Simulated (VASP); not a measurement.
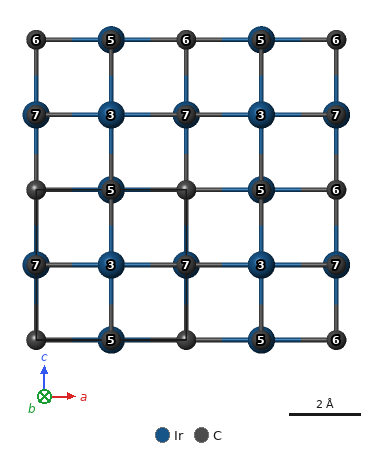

Starting structure of a crystal of Ir3C4 (a generated structure, set up in Pm-3m). Style: ball-and-stick. Shown: the cell of the calculation, repeated 2 × 1 × 2 with one cell outlined, along the b axis.

The run lets cell and atoms move.

These are results of Kohn-Sham DFT of a periodic cell, PBE, VASP PAW PBE potentials, recommended in VASP, not measurements.

The input:
```
PREC     = Accurate       # precision mode
ENCUT    = 600            # plane-wave cutoff, eV
EDIFF    = 1E-7           # SCF threshold, eV
ISMEAR   = 0              # smearing method
SIGMA    = 0.1            # smearing width, eV
LREAL    = F              # projectors in reciprocal space
LASPH    = T              # aspherical terms in the spheres
NELM     = 100            # most SCF steps
ALGO     = Normal         # electronic algorithm
ISIF     = 3              # what is computed and relaxed
LWAVE    = F              # write WAVECAR
LCHARG   = F              # write CHGCAR
GGA      = PE             # functional
IBRION   = 2              # ionic algorithm
NSW      = 90             # ionic steps
EDIFFG   = -0.04          # ionic threshold
```

Launched with:
```bash
cat potpaw_PBE.64/Ir/POTCAR potpaw_PBE.64/C/POTCAR > POTCAR
mpirun -np 1 vasp_std > vasp.out
```

The structure:
```xyz
7
Lattice="4.2362 0.0000 0.0000 0.0000 4.2362 0.0000 0.0000 0.0000 4.2362" Properties=species:S:1:pos:R:3 pbc="T T T"
Ir    2.1181    2.1181    0.0000
Ir    0.0000    2.1181    2.1181
Ir    2.1181    0.0000    2.1181
C     2.1181    2.1181    2.1181
C     2.1181    0.0000    0.0000
C     0.0000    2.1181    0.0000
C     0.0000    0.0000    2.1181
```

**Predict the outcome.**

Over 2 geometry steps the energy falls by 10.6 meV per atom. All forces vanish by symmetry, so only the cell relaxes. The pressure goes from 9.80 to −0.18 GPa. No atom moves by more than 0.005 Å relative to the cell. The drawn cell changes as follows: a = b = c 4.236 → 4.283 Å (+1.1 %); the volume changes by +3.4 %. Among the contacts that change: Ir1–C4 2.118 → 2.142 Å. The space group stays Pm-3m (No. 221). At step 1 the optimiser overshot: the energy rose above the start, and the next steps came back.

The end point in the same view:

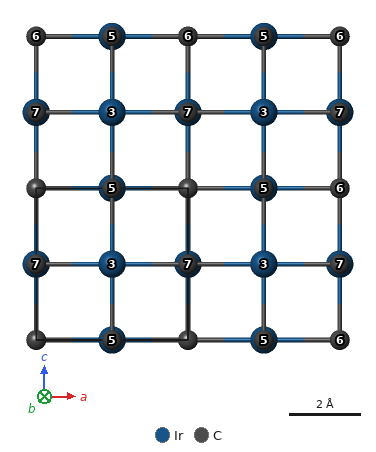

The PBE cell relaxation behind this (7 atoms in its input) took 55 s of wall time on one MPI rank of AMD EPYC 9R45 (Zen 5). The host was shared with other jobs.

A closer look at the VASP input:

The output of the VASP run above holds a warning:

```
Your highest band is occupied at some k-points! Unless you are
performing a calculation for an insulator or semiconductor, without
unoccupied bands, you have included TOO FEW BANDS!! Please increase
the parameter NBANDS in file INCAR to ensure that the highest band
is unoccupied at all k-points. It is always recommended to include
a few unoccupied bands to accelerate the convergence of
molecular-dynamics runs (even for insulators or semiconductors),
since the presence of unoccupied bands improves wavefunction
prediction and helps to suppress 'band-crossings'.
```

With 25 bands the highest one wasn't always empty. A run without an empty band can't tell whether further states should be occupied, and if they should, its results are off.

The run was repeated with this line in the INCAR, and nothing else changed:

```
NBANDS = 35
```

The warning no longer appears.

|  | first run | second run |
| --- | --- | --- |
| relaxed length of the first cell vector (Å) | 4.283 | 4.283 |

Here the values hardly move, which could only be known by checking. The table's cell vectors are those of the input file, which needn't be the axes named or drawn above.

Both runs used VASP 6.6.1, the later one in a build with local bug fixes. The second took 90 s on one core of an Intel Xeon Platinum 8375C, on a shared host.
